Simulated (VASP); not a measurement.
# Geometry relaxation of Ga$_{2}$PN (part 4 of 4)

Continued. System: Ga$_{2}$PN (4 atoms in the cell). Method: Kohn-Sham DFT of a periodic cell, PBEsol, VASP PAW PBE potentials, recommended, no spin polarisation (VASP 6.6.1); cutoff 200 eV, 8×8×8 k-mesh, Gaussian smearing of 0.02 eV. 

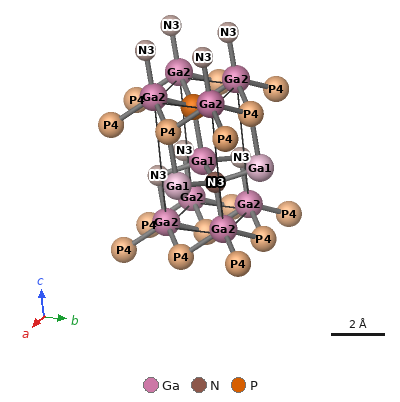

**Figure 1.** The geometry at step 12, counting from 0 (ball-and-stick view of the cell of the calculation, seen slightly off an axis; neighbours outside the cell are drawn fainter; atoms are numbered from 1 in the order of the input).

Parts of OUTCAR, continued
```
 k-point     2 :       0.1250    0.0000    0.0000
  band No.  band energies     occupation
      1     -10.0092      2.00000
      2      -7.6316      2.00000
      3      -7.5275      2.00000
      4      -7.4723      2.00000
      5      -7.3166      2.00000
      6      -7.3063      2.00000
      7      -7.1471      2.00000
      8      -7.0206      2.00000
      9      -6.9666      2.00000
     10      -6.8506      2.00000
     11      -6.8357      2.00000
     12      -4.5767      2.00000
     13      -0.7757      2.00000
     14       3.9068      2.00000
     15       4.8668      2.00000
     16       6.7389      2.00000
     17       7.4564      2.00000
     18       8.5294      2.00000
     19       8.8762      1.05311
     20      13.1160      0.00000
     21      13.7915      0.00000
     22      14.6078      0.00000

 k-point     3 :       0.2500    0.0000    0.0000
  band No.  band energies     occupation
      1      -9.7670      2.00000
      2      -7.6123      2.00000
      3      -7.4766      2.00000
      4      -7.3853      2.00000
      5      -7.2890      2.00000
      6      -7.2879      2.00000
      7      -7.2020      2.00000
      8      -6.9966      2.00000
      9      -6.9213      2.00000
     10      -6.8333      2.00000
     11      -6.7051      2.00000
     12      -4.0508      2.00000
     13      -0.0990      2.00000
     14       2.0721      2.00000
     15       4.3161      2.00000
     16       4.7190      2.00000
     17       6.0527      2.00000
     18       7.5075      2.00000
     19      10.1035      0.00000
     20      12.1797      0.00000
     21      12.6875      0.00000
     22      14.6102      0.00000

 k-point     4 :       0.3750    0.0000    0.0000
  band No.  band energies     occupation
      1      -9.5550      2.00000
      2      -7.5749      2.00000
      3      -7.4299      2.00000
      4      -7.4000      2.00000
      5      -7.2864      2.00000
      6      -7.2560      2.00000
      7      -7.1284      2.00000
      8      -6.9767      2.00000
      9      -6.9463      2.00000
     10      -6.8153      2.00000
     11      -6.2071      2.00000
     12      -3.3656      2.00000
     13      -0.0382      2.00000
     14       1.7228      2.00000
     15       2.3965      2.00000
     16       3.8170      2.00000
     17       4.8334      2.00000
     18       6.7564      2.00000
     19      10.4829      0.00000
     20      11.6280      0.00000
     21      12.2945      0.00000
     22      14.1961      0.00000

 k-point     5 :       0.5000    0.0000    0.0000
  band No.  band energies     occupation
      1      -9.4824      2.00000
      2      -7.5587      2.00000
      3      -7.4150      2.00000
      4      -7.4063      2.00000
      5      -7.3043      2.00000
      6      -7.2386      2.00000
      7      -7.0880      2.00000
      8      -6.9719      2.00000
      9      -6.9561      2.00000
     10      -6.8043      2.00000
     11      -5.8522      2.00000
     12      -3.1017      2.00000
     13      -0.0722      2.00000
     14       0.8535      2.00000
     15       3.0160      2.00000
     16       3.5578      2.00000
     17       3.6217      2.00000
     18       6.4890      2.00000
     19      10.4919      0.00000
     20      11.4040      0.00000
     21      12.0258      0.00000
     22      14.4838      0.00000

 [... the levels of 18 k-points are left out ...]

 k-point    24 :       0.3750    0.0000    0.1250
  band No.  band energies     occupation
      1      -9.5592      2.00000
      2      -7.5896      2.00000
      3      -7.4324      2.00000
      4      -7.3995      2.00000
      5      -7.2794      2.00000
      6      -7.2560      2.00000
      7      -7.1254      2.00000
      8      -6.9638      2.00000
      9      -6.9386      2.00000
     10      -6.8142      2.00000
     11      -6.2170      2.00000
     12      -3.2538      2.00000
     13       0.0198      2.00000
     14       1.2645      2.00000
     15       2.2998      2.00000
     16       3.7932      2.00000
     17       5.4813      2.00000
     18       6.8872      2.00000
     19      10.0792      0.00000
     20      11.7699      0.00000
     21      12.4813      0.00000
     22      13.9536      0.00000

 [... further k-points ...]

------------------------ aborting loop because EDIFF is reached ----------------------------------------

  FORCE on cell =-STRESS in cart. coord.  units (eV):
  Direction    XX          YY          ZZ          XY          YZ          ZX
  --------------------------------------------------------------------------------------
  -------------------------------------------------------------------------------------
  Total        0.0209370      0.0209370      0.0209370     -0.0037922      0.0037922      0.0037922
  in kB        0.6666657      0.6666657      0.6666657     -0.1207489      0.1207489      0.1207489
  external PRESSURE =       0.6666657 kB  Pullay stress =       0.0000000 kB

 VOLUME and BASIS-vectors are now :
 -----------------------------------------------------------------------------
  energy-cutoff  :      200.00
  volume of cell :       50.32
      direct lattice vectors                 reciprocal lattice vectors
    -0.000000000 -2.307911783 -2.307911783     0.109144822 -0.324147302 -0.109144822
    -2.307911783 -0.000000000 -2.307911783    -0.324147302  0.109144822 -0.109144822
     2.379578643  2.379578643 -4.687490426     0.105857658  0.105857658 -0.105857658

 POSITION                                       TOTAL-FORCE (eV/Angst)
 -----------------------------------------------------------------------------------
     -0.07771     -0.07771     -4.53811         0.002426      0.002426     -0.002426
     -2.17519     -2.17519     -4.74855         0.002097      0.002097     -0.002097
     -1.10329     -1.10329     -5.82045        -0.000489     -0.000489      0.000489
      1.17369      1.17369     -5.78952        -0.004033     -0.004033      0.004033
 -----------------------------------------------------------------------------------
    total drift:                                0.001520      0.001520     -0.002087

  FREE ENERGIE OF THE ION-ELECTRON SYSTEM (eV)
  ---------------------------------------------------
  free  energy   TOTEN  =       -23.7523490267 eV

  energy  without entropy=      -23.7521623768  energy(sigma->0) =      -23.75225570

 reached required accuracy - stopping structural energy minimisation
```

CONTCAR
```
Ga2PN
   1.00000000000000
    -0.0000000000000001   -2.3079117826855948   -2.3079117826855944
    -2.3079117826855944   -0.0000000000000001   -2.3079117826855944
     2.3795786430645105    2.3795786430645109   -4.6874904257501004
  Ga              N               P
     2     1     1
Direct
     0.5120196714798906    0.5120196714798907    0.4639409855603284
     0.9859502018284324    0.9859502018284324    0.0421493945147032
     0.8724811406146356    0.8724811406146356    0.3825565781560937
     0.3795489860770419    0.3795489860770419    0.8613530417688752

  0.00000000E+00  0.00000000E+00  0.00000000E+00
  0.00000000E+00  0.00000000E+00  0.00000000E+00
  0.00000000E+00  0.00000000E+00  0.00000000E+00
  0.00000000E+00  0.00000000E+00  0.00000000E+00
```

Trajectory as extended XYZ (Å, eV, eV/Å), 25 frames, from step=0 to step=24
```
4
Lattice="0.0000 -2.4897 -2.4897 -2.4897 0.0000 -2.4897 2.4897 2.4897 -4.9793" Properties=species:S:1:pos:R:3:forces:R:3 step=0 energy=-20.57968
Ga    0.0000    0.0000   -4.9793   -2.1695  -2.1695   2.1695
Ga    0.0000    0.0000    0.0000    2.0458   2.0458  -2.0458
N    -1.2448   -1.2448   -6.2241   -0.0733  -0.0733   0.0733
P     1.2448    1.2448   -6.2241    0.1970   0.1970  -0.1970
4
Lattice="-0.0000 -1.7963 -1.7963 -1.7963 -0.0000 -1.7963 1.7691 1.7691 -3.5654" Properties=species:S:1:pos:R:3:forces:R:3 step=1 energy=21.90167
Ga   -0.0883   -0.0883   -3.5043   -2.2530  -2.2530   2.2530
Ga   -1.7259   -1.7259   -3.6630    2.5137   2.5137  -2.5137
N    -0.9109   -0.9109   -4.4780    8.7885   8.7885  -8.7885
P     0.8811    0.8811   -4.4737   -9.0492  -9.0492   9.0492
4
Lattice="-0.0000 -2.3631 -2.3631 -2.3631 -0.0000 -2.3631 2.3581 2.3581 -4.7212" Properties=species:S:1:pos:R:3:forces:R:3 step=2 energy=-22.29473
Ga    0.0120    0.0120   -4.7381   -3.6409  -3.6409   3.6409
Ga    2.3444    2.3444   -4.7075    3.1165   3.1165  -3.1165
N    -1.1829   -1.1829   -5.9063   -0.0657  -0.0657   0.0657
P     1.1759    1.1759   -5.9020    0.5901   0.5901  -0.5901
4
Lattice="-0.0000 -2.3450 -2.3450 -2.3450 -0.0000 -2.3450 2.3393 2.3393 -4.6844" Properties=species:S:1:pos:R:3:forces:R:3 step=3 energy=-22.36345
Ga    0.0088    0.0088   -4.6989   -3.7035  -3.7035   3.7035
Ga    2.3284    2.3284   -4.6734    3.2283   3.2283  -3.2283
N    -1.1743   -1.1743   -5.8608   -0.0746  -0.0746   0.0746
P     1.1665    1.1665   -5.8565    0.5498   0.5498  -0.5498
4
Lattice="-0.0000 -2.3330 -2.3330 -2.3330 -0.0000 -2.3330 2.3269 2.3269 -4.6599" Properties=species:S:1:pos:R:3:forces:R:3 step=4 energy=-22.37477
Ga    0.0067    0.0067   -4.6728   -3.7445  -3.7445   3.7445
Ga    2.3177    2.3177   -4.6507    3.3036   3.3036  -3.3036
N    -1.1685   -1.1685   -5.8306   -0.0790  -0.0790   0.0790
P     1.1603    1.1603   -5.8264    0.5199   0.5199  -0.5199
4
Lattice="-0.0000 -2.2930 -2.2930 -2.2930 -0.0000 -2.2930 2.2809 2.2809 -4.5738" Properties=species:S:1:pos:R:3:forces:R:3 step=5 energy=-23.19242
Ga   -0.1622   -0.1622   -4.4238    1.2693   1.2693  -1.2693
Ga   -2.1548   -2.1548   -4.7241   -1.2298  -1.2298   1.2298
N    -1.1544   -1.1544   -5.7245    1.9736   1.9736  -1.9736
P     1.1573    1.1573   -5.7432   -2.0131  -2.0131   2.0131
4
Lattice="-0.0000 -2.3064 -2.3064 -2.3064 -0.0000 -2.3064 2.2963 2.2963 -4.6026" Properties=species:S:1:pos:R:3:forces:R:3 step=6 energy=-23.47058
Ga   -0.1054   -0.1054   -4.5074   -0.0172  -0.0172   0.0172
Ga   -2.2178   -2.2178   -4.7013    0.9080   0.9080  -0.9080
N    -1.1591   -1.1591   -5.7600    0.6522   0.6522  -0.6522
P     1.1582    1.1582   -5.7710   -1.5430  -1.5430   1.5430
4
Lattice="-0.0000 -2.4033 -2.4033 -2.4033 -0.0000 -2.4033 2.3912 2.3912 -4.7944" Properties=species:S:1:pos:R:3:forces:R:3 step=7 energy=-23.18659
Ga   -0.1348   -0.1348   -4.6717    0.1439   0.1439  -0.1439
Ga   -2.2541   -2.2541   -4.9557   -0.8627  -0.8627   0.8627
N    -1.1831   -1.1831   -6.0267    0.2382   0.2382  -0.2382
P     1.1475    1.1475   -5.9541    0.4806   0.4806  -0.4806
4
Lattice="-0.0000 -2.3441 -2.3441 -2.3441 -0.0000 -2.3441 2.3332 2.3332 -4.6772" Properties=species:S:1:pos:R:3:forces:R:3 step=8 energy=-23.67153
Ga   -0.1172   -0.1172   -4.5710    0.0845   0.0845  -0.0845
Ga   -2.2311   -2.2311   -4.8011    0.0925   0.0925  -0.0925
N    -1.1681   -1.1681   -5.8641    0.4793   0.4793  -0.4793
P     1.1532    1.1532   -5.8414   -0.6563  -0.6563   0.6563
4
Lattice="-0.0000 -2.3427 -2.3427 -2.3427 -0.0000 -2.3427 2.3318 2.3318 -4.6745" Properties=species:S:1:pos:R:3:forces:R:3 step=9 energy=-23.67182
Ga   -0.1167   -0.1167   -4.5686    0.0807   0.0807  -0.0807
Ga   -2.2306   -2.2306   -4.7975    0.1202   0.1202  -0.1202
N    -1.1677   -1.1677   -5.8603    0.4855   0.4855  -0.4855
P     1.1534    1.1534   -5.8387   -0.6865  -0.6865   0.6865
4
Lattice="-0.0000 -2.3170 -2.3170 -2.3170 -0.0000 -2.3170 2.3623 2.3623 -4.6793" Properties=species:S:1:pos:R:3:forces:R:3 step=10 energy=-23.74801
Ga   -0.0900   -0.0900   -4.5439   -0.0529  -0.0529   0.0529
Ga   -2.1923   -2.1923   -4.7586    0.1567   0.1567  -0.1567
N    -1.1140   -1.1140   -5.8369   -0.0874  -0.0874   0.0874
P     1.1588    1.1588   -5.7927   -0.0164  -0.0164   0.0164
4
Lattice="-0.0000 -2.3144 -2.3144 -2.3144 -0.0000 -2.3144 2.3654 2.3654 -4.6798" Properties=species:S:1:pos:R:3:forces:R:3 step=11 energy=-23.74870
Ga   -0.0873   -0.0873   -4.5415   -0.0679  -0.0679   0.0679
Ga   -2.1885   -2.1885   -4.7547    0.1522   0.1522  -0.1522
N    -1.1087   -1.1087   -5.8345   -0.1426  -0.1426   0.1426
P     1.1593    1.1593   -5.7881    0.0584   0.0584  -0.0584
4
Lattice="-0.0000 -2.3150 -2.3150 -2.3150 -0.0000 -2.3150 2.3647 2.3647 -4.6797" Properties=species:S:1:pos:R:3:forces:R:3 step=12 energy=-23.74869
Ga   -0.0879   -0.0879   -4.5420   -0.0643  -0.0643   0.0643
Ga   -2.1894   -2.1894   -4.7555    0.1525   0.1525  -0.1525
N    -1.1098   -1.1098   -5.8351   -0.1300  -0.1300   0.1300
P     1.1592    1.1592   -5.7891    0.0418   0.0418  -0.0418
4
Lattice="-0.0000 -2.3079 -2.3079 -2.3079 -0.0000 -2.3079 2.3703 2.3703 -4.6782" Properties=species:S:1:pos:R:3:forces:R:3 step=13 energy=-23.75129
Ga   -0.0839   -0.0839   -4.5319    0.0309   0.0309  -0.0309
Ga   -2.1768   -2.1768   -4.7470    0.0175   0.0175  -0.0175
N    -1.1055   -1.1055   -5.8183    0.0006   0.0006  -0.0006
P     1.1674    1.1674   -5.7833   -0.0490  -0.0490   0.0490
4
Lattice="-0.0000 -2.3092 -2.3092 -2.3092 -0.0000 -2.3092 2.3693 2.3693 -4.6785" Properties=species:S:1:pos:R:3:forces:R:3 step=14 energy=-23.75141
Ga   -0.0846   -0.0846   -4.5337    0.0139   0.0139  -0.0139
Ga   -2.1790   -2.1790   -4.7485    0.0421   0.0421  -0.0421
N    -1.1063   -1.1063   -5.8213   -0.0235  -0.0235   0.0235
P     1.1660    1.1660   -5.7843   -0.0325  -0.0325   0.0325
4
Lattice="-0.0000 -2.3101 -2.3101 -2.3101 -0.0000 -2.3101 2.3814 2.3814 -4.6915" Properties=species:S:1:pos:R:3:forces:R:3 step=15 energy=-23.75172
Ga   -0.0798   -0.0798   -4.5404    0.0520   0.0520  -0.0520
Ga   -2.1761   -2.1761   -4.7542   -0.0381  -0.0381   0.0381
N    -1.1047   -1.1047   -5.8257    0.0172   0.0172  -0.0172
P     1.1752    1.1752   -5.7954   -0.0310  -0.0310   0.0310
4
Lattice="-0.0000 -2.3097 -2.3097 -2.3097 -0.0000 -2.3097 2.3763 2.3763 -4.6860" Properties=species:S:1:pos:R:3:forces:R:3 step=16 energy=-23.75215
Ga   -0.0819   -0.0819   -4.5376    0.0349   0.0349  -0.0349
Ga   -2.1773   -2.1773   -4.7518   -0.0033  -0.0033   0.0033
N    -1.1054   -1.1054   -5.8238    0.0003   0.0003  -0.0003
P     1.1713    1.1713   -5.7907   -0.0320  -0.0320   0.0320
4
Lattice="-0.0000 -2.3088 -2.3088 -2.3088 -0.0000 -2.3088 2.3783 2.3783 -4.6870" Properties=species:S:1:pos:R:3:forces:R:3 step=17 energy=-23.75232
Ga   -0.0794   -0.0794   -4.5381    0.0119   0.0119  -0.0119
Ga   -2.1761   -2.1761   -4.7502   -0.0015  -0.0015   0.0015
N    -1.1039   -1.1039   -5.8224   -0.0070  -0.0070   0.0070
P     1.1724    1.1724   -5.7899   -0.0034  -0.0034   0.0034
4
Lattice="-0.0000 -2.3084 -2.3084 -2.3084 -0.0000 -2.3084 2.3789 2.3789 -4.6874" Properties=species:S:1:pos:R:3:forces:R:3 step=18 energy=-23.75234
Ga   -0.0786   -0.0786   -4.5383    0.0039   0.0039  -0.0039
Ga   -2.1757   -2.1757   -4.7496   -0.0011  -0.0011   0.0011
N    -1.1035   -1.1035   -5.8219   -0.0092  -0.0092   0.0092
P     1.1727    1.1727   -5.7896    0.0063   0.0063  -0.0063
4
Lattice="-0.0000 -2.3084 -2.3084 -2.3084 -0.0000 -2.3084 2.3791 2.3791 -4.6875" Properties=species:S:1:pos:R:3:forces:R:3 step=19 energy=-23.75234
Ga   -0.0784   -0.0784   -4.5383    0.0015   0.0015  -0.0015
Ga   -2.1756   -2.1756   -4.7495   -0.0015  -0.0015   0.0015
N    -1.1034   -1.1034   -5.8218   -0.0090  -0.0090   0.0090
P     1.1728    1.1728   -5.7895    0.0090   0.0090  -0.0090
4
Lattice="-0.0000 -2.3082 -2.3082 -2.3082 -0.0000 -2.3082 2.3794 2.3794 -4.6876" Properties=species:S:1:pos:R:3:forces:R:3 step=20 energy=-23.75233
Ga   -0.0781   -0.0781   -4.5384   -0.0014  -0.0014   0.0014
Ga   -2.1754   -2.1754   -4.7493   -0.0010  -0.0010   0.0010
N    -1.1032   -1.1032   -5.8215   -0.0104  -0.0104   0.0104
P     1.1729    1.1729   -5.7894    0.0128   0.0128  -0.0128
4
Lattice="-0.0000 -2.3083 -2.3083 -2.3083 -0.0000 -2.3083 2.3792 2.3792 -4.6875" Properties=species:S:1:pos:R:3:forces:R:3 step=21 energy=-23.75234
Ga   -0.0783   -0.0783   -4.5383    0.0019   0.0019  -0.0019
Ga   -2.1756   -2.1756   -4.7494   -0.0002  -0.0002   0.0002
N    -1.1033   -1.1033   -5.8217   -0.0108  -0.0108   0.0108
P     1.1728    1.1728   -5.7895    0.0090   0.0090  -0.0090
4
Lattice="-0.0000 -2.3079 -2.3079 -2.3079 -0.0000 -2.3079 2.3788 2.3788 -4.6867" Properties=species:S:1:pos:R:3:forces:R:3 step=22 energy=-23.75234
Ga   -0.0780   -0.0780   -4.5378   -0.0023  -0.0023   0.0023
Ga   -2.1751   -2.1751   -4.7486   -0.0052  -0.0052   0.0052
N    -1.1035   -1.1035   -5.8203    0.0008   0.0008  -0.0008
P     1.1728    1.1728   -5.7886    0.0067   0.0067  -0.0067
4
Lattice="-0.0000 -2.3081 -2.3081 -2.3081 -0.0000 -2.3081 2.3790 2.3790 -4.6871" Properties=species:S:1:pos:R:3:forces:R:3 step=23 energy=-23.75234
Ga   -0.0782   -0.0782   -4.5380   -0.0006  -0.0006   0.0006
Ga   -2.1753   -2.1753   -4.7490   -0.0032  -0.0032   0.0032
N    -1.1034   -1.1034   -5.8209   -0.0041  -0.0041   0.0041
P     1.1728    1.1728   -5.7890    0.0079   0.0079  -0.0079
4
Lattice="-0.0000 -2.3079 -2.3079 -2.3079 -0.0000 -2.3079 2.3796 2.3796 -4.6875" Properties=species:S:1:pos:R:3:forces:R:3 step=24 energy=-23.75235
Ga   -0.0777   -0.0777   -4.5381    0.0024   0.0024  -0.0024
Ga   -2.1752   -2.1752   -4.7485    0.0021   0.0021  -0.0021
N    -1.1033   -1.1033   -5.8204   -0.0005  -0.0005   0.0005
P     1.1737    1.1737   -5.7895   -0.0040  -0.0040   0.0040
```

This output came from the following input.

INCAR
```
PREC     = Accurate       # precision mode
ENCUT    = 200            # plane-wave cutoff, eV
EDIFF    = 1E-6           # SCF threshold, eV
ISMEAR   = 0              # smearing method
SIGMA    = 0.02           # smearing width, eV
LREAL    = False          # projectors in reciprocal space
LASPH    = True           # aspherical terms in the spheres
NELM     = 60             # most SCF steps
ALGO     = Normal         # electronic algorithm
ISIF     = 3              # what is computed and relaxed
LWAVE    = False          # write WAVECAR
LCHARG   = False          # write CHGCAR
GGA      = PS             # functional
IBRION   = 2              # ionic algorithm
NSW      = 60             # ionic steps
EDIFFG   = -0.01          # ionic threshold
```

KPOINTS
```
Automatic mesh
0
Gamma
  8 8 8
```

POSCAR
```
Ga2PN
1.0
    0.0000000000     -2.4896565500     -2.4896565500
   -2.4896565500      0.0000000000     -2.4896565500
    2.4896565500      2.4896565500     -4.9793131000
Ga N P
2 1 1
Direct
    0.5000000000      0.5000000000      0.5000000000
    0.0000000000      0.0000000000      0.0000000000
    0.8750000000      0.8750000000      0.3750000000
    0.3750000000      0.3750000000      0.8750000000
```

Launch command:
```bash
cat potpaw_PBE.64/Ga_d/POTCAR potpaw_PBE.64/N/POTCAR potpaw_PBE.64/P/POTCAR > POTCAR
mpirun -np 1 vasp_std > vasp.out
```

Summary

```json
{"quantity": "outcome", "value": "converged"}
{"quantity": "space group (tolerance 0.01 Å)", "value": "R3m (160)"}
{"quantity": "electrons treated", "value": "36"}
{"quantity": "free energy", "value": "−23.7523 eV"}
{"quantity": "Fermi energy", "value": "8.877 eV"}
{"quantity": "gap on the k-point mesh", "value": "none (metallic)"}
{"quantity": "pressure", "value": "0.07 GPa"}
{"quantity": "final volume", "value": "50.32 Å³"}
{"quantity": "largest force (length of the vector) at the end", "value": "0.007 eV/Å"}
{"quantity": "final cell", "value": "a = 3.264 Å, b = 3.264 Å, c = 5.770 Å, α = 73.57°, β = 73.57°, γ = 60.00°"}
{"quantity": "hardware", "value": "1 thread of AMD EPYC (Zen 5), 64 GiB of memory available, shared host"}
{"quantity": "wall time", "value": "2.7 min"}
{"quantity": "peak memory", "value": "0.11 GiB"}
```

Notes

The volume changed by more than 5 % on the plane waves of the start, so the result carries a basis error; a second relaxation from the end is advised.

Refining the calculation:

There is a fault in the input of the VASP run above. ENCUT = 200 eV lies below the default cutoff (ENMAX) of the N potential. An incomplete basis shows most in the stress, where it acts as a false pressure (Pulay stress), and so also in a relaxed cell. The usual choice for stresses is about 1.3 times the largest ENMAX.

The run was repeated with this line in the INCAR, all else as before:

```
ENCUT = 520
```

|  | first run | second run |
| --- | --- | --- |
| relaxed volume per atom (Å³) | 12.58 | 15.55 |
| relaxed length of the first cell vector (Å) | 3.264 | 3.510 |
| relaxed length of the third cell vector (Å) | 5.770 | 6.172 |

With the change the relaxed volume per atom grows by 2.97 Å³ (24 %). As far as this setting goes, the second run's values are the better ones. The other settings and the input cell are as before, and weren't tested.

Both runs used VASP 6.6.1, the later one in a build with local bug fixes that don't change this comparison. The second took 6.9 min on one core of an Intel Xeon Platinum 8259CL, on a shared host.
